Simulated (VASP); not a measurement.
## Geometry relaxation, with input and output: WC (part 2 of 2)

The same run, continued: WC (P-6m2, 2 atoms in the cell); Kohn-Sham DFT of a periodic cell, PBE, VASP PAW PBE potentials, recommended, no spin polarisation (VASP 6.6.1); cutoff 200 eV, 18×18×14 k-mesh, Gaussian smearing of 0.1 eV. The structure derives from an entry of the Crystallography Open Database.

Geometry of the input (Å; fractional positions):
```
2.8561  -0.0000  0.0000
-1.4280  2.4734  -0.0000
-0.0000  -0.0000  2.8016
W  0.0000  0.0000  0.0000
C  0.6667  0.3333  0.5000
```

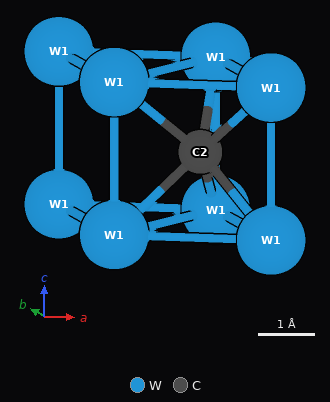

Fig. 1: The geometry at step 3, counting from 0 (ball-and-stick view of the cell of the calculation, seen slightly off an axis; atoms are numbered from 1 in the order of the input).

Parts of OUTCAR, continued
```
  energy  without entropy=      -22.4764406330  energy(sigma->0) =      -22.47698036

--------------------------------------- Ionic step        2  -------------------------------------------

 number of electron      17.9999993 magnetization

------------------------ aborting loop because EDIFF is reached ----------------------------------------

  FORCE on cell =-STRESS in cart. coord.  units (eV):
  Direction    XX          YY          ZZ          XY          YZ          ZX
  --------------------------------------------------------------------------------------
  -------------------------------------------------------------------------------------
  Total        1.2484569      1.2484569      1.2019439      0.0000000     -0.0000000      0.0000000
  in kB      103.3879845    103.3879848     99.5361224      0.0000000     -0.0000000      0.0000000
  external PRESSURE =     102.1040306 kB  Pullay stress =       0.0000000 kB

 VOLUME and BASIS-vectors are now :
 -----------------------------------------------------------------------------
  energy-cutoff  :      200.00
  volume of cell :       19.35
      direct lattice vectors                 reciprocal lattice vectors
     2.831607087 -0.000000000  0.000000000     0.353156342  0.203894909  0.000000000
    -1.415803544  2.452243675 -0.000000000     0.000000000  0.407789817  0.000000000
     0.000000000  0.000000000  2.786233064    -0.000000000 -0.000000000  0.358907520

 POSITION                                       TOTAL-FORCE (eV/Angst)
 -----------------------------------------------------------------------------------
      0.00000     -0.00000      0.00000         0.000000      0.000000      0.000000
      1.41580      0.81741      1.39312        -0.000000      0.000000     -0.000000
 -----------------------------------------------------------------------------------
    total drift:                               -0.000004      0.000002     -0.000000

  FREE ENERGIE OF THE ION-ELECTRON SYSTEM (eV)
  ---------------------------------------------------
  free  energy   TOTEN  =       -22.4672387494 eV

  energy  without entropy=      -22.4661898996  energy(sigma->0) =      -22.46671432

--------------------------------------- Ionic step        3  -------------------------------------------

 number of electron      17.9999996 magnetization

------------------------ aborting loop because EDIFF is reached ----------------------------------------

  FORCE on cell =-STRESS in cart. coord.  units (eV):
  Direction    XX          YY          ZZ          XY          YZ          ZX
  --------------------------------------------------------------------------------------
  -------------------------------------------------------------------------------------
  Total       -0.0251348     -0.0251348      0.0668909     -0.0000000     -0.0000000     -0.0000000
  in kB       -2.0443980     -2.0443980      5.4407359     -0.0000000     -0.0000000     -0.0000000
  external PRESSURE =       0.4506466 kB  Pullay stress =       0.0000000 kB

 VOLUME and BASIS-vectors are now :
 -----------------------------------------------------------------------------
  energy-cutoff  :      200.00
  volume of cell :       19.70
      direct lattice vectors                 reciprocal lattice vectors
     2.850955704 -0.000000000  0.000000000     0.350759571  0.202511132  0.000000000
    -1.425477852  2.469000069 -0.000000000     0.000000000  0.405022265  0.000000000
     0.000000000  0.000000000  2.798389634    -0.000000000 -0.000000000  0.357348379

 POSITION                                       TOTAL-FORCE (eV/Angst)
 -----------------------------------------------------------------------------------
     -1.42548      2.46900     -0.00000        -0.000000      0.000000      0.000000
      1.42548      0.82300      1.39919         0.000000      0.000000      0.000000
 -----------------------------------------------------------------------------------
    total drift:                               -0.000003      0.000002     -0.000000

  FREE ENERGIE OF THE ION-ELECTRON SYSTEM (eV)
  ---------------------------------------------------
  free  energy   TOTEN  =       -22.4782960752 eV

  energy  without entropy=      -22.4772261415  energy(sigma->0) =      -22.47776111

--------------------------------------- Ionic step        4  -------------------------------------------

 number of electron      17.9999996 magnetization

------------------------ aborting loop because EDIFF is reached ----------------------------------------

  FORCE on cell =-STRESS in cart. coord.  units (eV):
  Direction    XX          YY          ZZ          XY          YZ          ZX
  --------------------------------------------------------------------------------------
  -------------------------------------------------------------------------------------
  Total       -0.0216634     -0.0216634      0.0707891     -0.0000000      0.0000000      0.0000000
  in kB       -1.7622170     -1.7622170      5.7583552     -0.0000000      0.0000000      0.0000000
  external PRESSURE =       0.7446404 kB  Pullay stress =       0.0000000 kB

 VOLUME and BASIS-vectors are now :
 -----------------------------------------------------------------------------
  energy-cutoff  :      200.00
  volume of cell :       19.70
      direct lattice vectors                 reciprocal lattice vectors
     2.850853681 -0.000000000  0.000000000     0.350772124  0.202518380  0.000000000
    -1.425426840  2.468911714 -0.000000000     0.000000000  0.405036760  0.000000000
     0.000000000  0.000000000  2.798325534    -0.000000000 -0.000000000  0.357356565

 POSITION                                       TOTAL-FORCE (eV/Angst)
 -----------------------------------------------------------------------------------
      0.00000     -0.00000      0.00000        -0.000000      0.000000      0.000000
      1.42543      0.82297      1.39916         0.000000     -0.000000      0.000000
 -----------------------------------------------------------------------------------
    total drift:                               -0.000004      0.000002     -0.000000

  FREE ENERGIE OF THE ION-ELECTRON SYSTEM (eV)
  ---------------------------------------------------
  free  energy   TOTEN  =       -22.4782957703 eV

  energy  without entropy=      -22.4772259658  energy(sigma->0) =      -22.47776087

--------------------------------------- Ionic step        5  -------------------------------------------

 number of electron      17.9999994 magnetization

------------------------ aborting loop because EDIFF is reached ----------------------------------------

  FORCE on cell =-STRESS in cart. coord.  units (eV):
  Direction    XX          YY          ZZ          XY          YZ          ZX
  --------------------------------------------------------------------------------------
  -------------------------------------------------------------------------------------
  Total        0.0373890      0.0373890     -0.0970292      0.0000000      0.0000000      0.0000000
  in kB        3.0409894      3.0409894     -7.8917645      0.0000000      0.0000000      0.0000000
  external PRESSURE =      -0.6032619 kB  Pullay stress =       0.0000000 kB

 VOLUME and BASIS-vectors are now :
 -----------------------------------------------------------------------------
  energy-cutoff  :      200.00
  volume of cell :       19.70
      direct lattice vectors                 reciprocal lattice vectors
     2.849147089 -0.000000000  0.000000000     0.350982230  0.202639685 -0.000000000
    -1.424573544  2.467433762 -0.000000000     0.000000000  0.405279370 -0.000000000
     0.000000000  0.000000000  2.802067676    -0.000000000  0.000000000  0.356879318

 POSITION                                       TOTAL-FORCE (eV/Angst)
 -----------------------------------------------------------------------------------
     -0.00000      0.00000      0.00000        -0.000000      0.000000      0.000000
      1.42457      0.82248      1.40103         0.000000     -0.000000      0.000000
 -----------------------------------------------------------------------------------
    total drift:                               -0.000004      0.000002     -0.000000

  FREE ENERGIE OF THE ION-ELECTRON SYSTEM (eV)
  ---------------------------------------------------
  free  energy   TOTEN  =       -22.4782439883 eV

  energy  without entropy=      -22.4771882245  energy(sigma->0) =      -22.47771611

--------------------------------------- Ionic step        6  -------------------------------------------

 number of electron      17.9999996 magnetization

------------------------ aborting loop because EDIFF is reached ----------------------------------------

  FORCE on cell =-STRESS in cart. coord.  units (eV):
  Direction    XX          YY          ZZ          XY          YZ          ZX
  --------------------------------------------------------------------------------------
  -------------------------------------------------------------------------------------
  Total       -0.0023309     -0.0023309      0.0211103     -0.0000000     -0.0000000      0.0000000
  in kB       -0.1896010     -0.1896010      1.7171449     -0.0000000     -0.0000000      0.0000000
  external PRESSURE =       0.4459810 kB  Pullay stress =       0.0000000 kB

 VOLUME and BASIS-vectors are now :
 -----------------------------------------------------------------------------
  energy-cutoff  :      200.00
  volume of cell :       19.70
      direct lattice vectors                 reciprocal lattice vectors
     2.850337908 -0.000000000  0.000000000     0.350835596  0.202555026 -0.000000000
    -1.425168954  2.468465041 -0.000000000     0.000000000  0.405110052 -0.000000000
     0.000000000  0.000000000  2.799456499    -0.000000000  0.000000000  0.357212195

 POSITION                                       TOTAL-FORCE (eV/Angst)
 -----------------------------------------------------------------------------------
      0.00000      0.00000      0.00000         0.000000     -0.000000      0.000000
      1.42517      0.82282      1.39973        -0.000000      0.000000     -0.000000
 -----------------------------------------------------------------------------------
    total drift:                               -0.000004      0.000002     -0.000000

  FREE ENERGIE OF THE ION-ELECTRON SYSTEM (eV)
  ---------------------------------------------------
  free  energy   TOTEN  =       -22.4783187482 eV

  energy  without entropy=      -22.4772532304  energy(sigma->0) =      -22.47778599

--------------------------------------- Ionic step        7  -------------------------------------------

 number of electron      17.9999995 magnetization

 Free energy of the ion-electron system (eV)
  ---------------------------------------------------
  ext. energy  EPLUGINS =         0.00000000
  ---------------------------------------------------
  free energy    TOTEN  =       -22.47832019 eV

  energy without entropy =      -22.47725626  energy(sigma->0) =      -22.47778823

 E-fermi :  11.9801     XC(G=0): -14.1032

 val. band max:       11.9698853000   @ k =   0.4444  -0.0000   0.4286
 cond. band min:      12.0229030058   @ k =   0.3333   0.2222   0.0000
 fundamental gap:      0.0530177059
 Fermi energy:        11.9800620391

 k-point     1 :       0.0000    0.0000    0.0000
  band No.  band energies     occupation
      1     -61.8975      2.00000
      2     -25.9194      2.00000
      3     -25.7752      2.00000
      4     -25.7752      2.00000
      5      -3.2048      2.00000
      6       7.2940      2.00000
      7       8.3891      2.00000
      8       8.3891      2.00000
      9      11.9108      1.67241
     10      15.4070      0.00000
     11      15.4070      0.00000
     12      17.9308      0.00000
     13      17.9308      0.00000

 k-point     2 :       0.0556    0.0000    0.0000
  band No.  band energies     occupation
      1     -61.8953      2.00000
      2     -25.9152      2.00000
      3     -25.8076      2.00000
      4     -25.7824      2.00000
      5      -3.1175      2.00000
      6       7.3327      2.00000
      7       8.2570      2.00000
      8       8.4724      2.00000
      9      11.6395      2.00000
     10      15.3737      0.00000
     11      15.7092      0.00000
     12      17.7312      0.00000
     13      17.8676      0.00000

 k-point     3 :       0.1111    0.0000    0.0000
  band No.  band energies     occupation
      1     -61.8877      2.00000
      2     -25.9028      2.00000
      3     -25.9000      2.00000
      4     -25.8031      2.00000
      5      -2.8621      2.00000
      6       7.3549      2.00000
      7       8.0686      2.00000
      8       8.7361      2.00000
      9      11.1450      2.00000
     10      15.2985      0.00000
     11      16.5245      0.00000
     12      17.4076      0.00000
     13      17.7964      0.00000

 k-point     4 :       0.1667    0.0000    0.0000
  band No.  band energies     occupation
      1     -61.8781      2.00000
      2     -26.0392      2.00000
      3     -25.8843      2.00000
      4     -25.8346      2.00000
      5      -2.4625      2.00000
      6       6.9803      2.00000
      7       8.1360      2.00000
      8       9.1191      2.00000
      9      10.4148      2.00000
     10      15.1531      0.00000
     11      16.6926      0.00000
     12      17.3453      0.00000
     13      17.5423      0.00000

 k-point     5 :       0.2222   -0.0000    0.0000
  band No.  band energies     occupation
      1     -61.8656      2.00000
      2     -26.2060      2.00000
      3     -25.8730      2.00000
      4     -25.8613      2.00000
      5      -1.9495      2.00000
      6       6.4259      2.00000
      7       8.3996      2.00000
      8       9.6107      2.00000
      9       9.7232      2.00000
     10      14.9831      0.00000
     11      16.0974      0.00000
     12      17.2980      0.00000
     13      18.0963      0.00000

 [... the levels of 18 k-points are left out ...]

 k-point    24 :       0.3889    0.1111    0.0000
  band No.  band energies     occupation
      1     -61.8200      2.00000
      2     -26.7151      2.00000
      3     -26.0767      2.00000
      4     -25.7779      2.00000
      5       0.3279      2.00000
      6       4.7588      2.00000
      7       8.1144      2.00000
      8       8.1182      2.00000
      9      11.5357      2.00000
     10      13.8508      0.00000
     11      15.8228      0.00000
     12      17.2357      0.00000
     13      20.1968      0.00000

 [... further k-points ...]

------------------------ aborting loop because EDIFF is reached ----------------------------------------

  FORCE on cell =-STRESS in cart. coord.  units (eV):
  Direction    XX          YY          ZZ          XY          YZ          ZX
  --------------------------------------------------------------------------------------
  -------------------------------------------------------------------------------------
  Total        0.0036818      0.0036818      0.0028244      0.0000000      0.0000000      0.0000000
  in kB        0.2994778      0.2994778      0.2297354      0.0000000      0.0000000      0.0000000
  external PRESSURE =       0.2762303 kB  Pullay stress =       0.0000000 kB

 VOLUME and BASIS-vectors are now :
 -----------------------------------------------------------------------------
  energy-cutoff  :      200.00
  volume of cell :       19.70
      direct lattice vectors                 reciprocal lattice vectors
     2.850158184 -0.000000000  0.000000000     0.350857719  0.202567798 -0.000000000
    -1.425079092  2.468309396 -0.000000000     0.000000000  0.405135597 -0.000000000
     0.000000000  0.000000000  2.799850589    -0.000000000  0.000000000  0.357161916

 POSITION                                       TOTAL-FORCE (eV/Angst)
 -----------------------------------------------------------------------------------
      0.00000      0.00000      0.00000        -0.000000     -0.000000      0.000000
      1.42508      0.82277      1.39993         0.000000      0.000000      0.000000
 -----------------------------------------------------------------------------------
    total drift:                               -0.000004      0.000002     -0.000000

  FREE ENERGIE OF THE ION-ELECTRON SYSTEM (eV)
  ---------------------------------------------------
  free  energy   TOTEN  =       -22.4783201930 eV

  energy  without entropy=      -22.4772562615  energy(sigma->0) =      -22.47778823

 reached required accuracy - stopping structural energy minimisation
```

CONTCAR
```
WC
   1.00000000000000
     2.8501581843219013   -0.0000000000001192    0.0000000000000000
    -1.4250790921111571    2.4683093960328906   -0.0000000000000000
     0.0000000000000000    0.0000000000000000    2.7998505887762657
  W               C
     1     1
Direct
     0.0000000000000000    0.0000000000000000    0.0000000000000000
     0.6666666699999979    0.3333333300000021    0.5000000000000000

  0.00000000E+00  0.00000000E+00  0.00000000E+00
  0.00000000E+00  0.00000000E+00  0.00000000E+00
```

Trajectory as extended XYZ (Å, eV, eV/Å), 7 frames, from step=0 to step=6
```
2
Lattice="2.8561 0.0000 0.0000 -1.4280 2.4734 0.0000 0.0000 0.0000 2.8016" Properties=species:S:1:pos:R:3:forces:R:3 step=0 energy=-22.47752
W     0.0000    0.0000    0.0000    0.0000   0.0000   0.0000
C     1.4280    0.8245    1.4008    0.0000   0.0000   0.0000
2
Lattice="2.8316 -0.0000 0.0000 -1.4158 2.4522 -0.0000 0.0000 0.0000 2.7862" Properties=species:S:1:pos:R:3:forces:R:3 step=1 energy=-22.46724
W     0.0000    0.0000    0.0000    0.0000   0.0000   0.0000
C     1.4158    0.8174    1.3931    0.0000   0.0000   0.0000
2
Lattice="2.8510 -0.0000 0.0000 -1.4255 2.4690 -0.0000 0.0000 0.0000 2.7984" Properties=species:S:1:pos:R:3:forces:R:3 step=2 energy=-22.47830
W    -1.4255    2.4690    0.0000    0.0000   0.0000   0.0000
C     1.4255    0.8230    1.3992    0.0000   0.0000   0.0000
2
Lattice="2.8509 -0.0000 0.0000 -1.4254 2.4689 -0.0000 0.0000 0.0000 2.7983" Properties=species:S:1:pos:R:3:forces:R:3 step=3 energy=-22.47830
W     0.0000    0.0000    0.0000    0.0000   0.0000   0.0000
C     1.4254    0.8230    1.3992    0.0000   0.0000   0.0000
2
Lattice="2.8491 -0.0000 0.0000 -1.4246 2.4674 -0.0000 0.0000 0.0000 2.8021" Properties=species:S:1:pos:R:3:forces:R:3 step=4 energy=-22.47824
W     0.0000    0.0000    0.0000    0.0000   0.0000   0.0000
C     1.4246    0.8225    1.4010    0.0000   0.0000   0.0000
2
Lattice="2.8503 -0.0000 0.0000 -1.4252 2.4685 -0.0000 0.0000 0.0000 2.7995" Properties=species:S:1:pos:R:3:forces:R:3 step=5 energy=-22.47832
W     0.0000    0.0000    0.0000    0.0000   0.0000   0.0000
C     1.4252    0.8228    1.3997    0.0000   0.0000   0.0000
2
Lattice="2.8502 -0.0000 0.0000 -1.4251 2.4683 -0.0000 0.0000 0.0000 2.7999" Properties=species:S:1:pos:R:3:forces:R:3 step=6 energy=-22.47832
W     0.0000    0.0000    0.0000    0.0000   0.0000   0.0000
C     1.4251    0.8228    1.3999    0.0000   0.0000   0.0000
```

Summary

```csv
quantity,value
outcome,converged
space group (tolerance 0.01 Å),P-6m2 (187)
electrons treated,18
free energy,−22.4783 eV
gap on the k-point mesh,none (metallic)
pressure,0.03 GPa
final volume,19.70 Å³
largest force (length of the vector) at the end,under 0.001 eV/Å
final cell,"a = 2.850 Å, b = 2.850 Å, c = 2.800 Å, α = 90.00°, β = 90.00°, γ = 120.00°"
hardware,"1 thread of AMD EPYC (Zen 3), 1656 GiB of memory available, shared host"
wall time,67 s
peak memory,0.1 GiB
```

Spin–orbit coupling is left out, which matters for W.

Follow-up:

There is a fault in the input of the VASP run above. ENCUT = 200 eV lies below the default cutoff (ENMAX) of the C potential. An incomplete basis shows most in the stress, where it acts as a false pressure (Pulay stress), and so also in a relaxed cell. The usual choice for stresses is about 1.3 times the largest ENMAX.

So the calculation was run again with this line in the INCAR, and nothing else changed:

```
ENCUT = 520
```

|  | first run | second run |
| --- | --- | --- |
| relaxed volume per atom (Å³) | 9.85 | 10.55 |
| relaxed length of the first cell vector (Å) | 2.850 | 2.924 |
| relaxed length of the third cell vector (Å) | 2.800 | 2.850 |

With the change the relaxed volume per atom grows by 0.70 Å³ (7.1 %). As far as this setting goes, the second run's values are the better ones. The other settings and the input cell are as before, and weren't tested.

Both runs used VASP 6.6.1, the later one in a build with local bug fixes that don't change this comparison. The second took 151 s on one core of an Intel Xeon 6975P-C, on a shared host.

The run was launched with:

```sh
cat potpaw_PBE.64/W_sv/POTCAR potpaw_PBE.64/C/POTCAR > POTCAR
mpirun -np 1 vasp_std > vasp.out
```
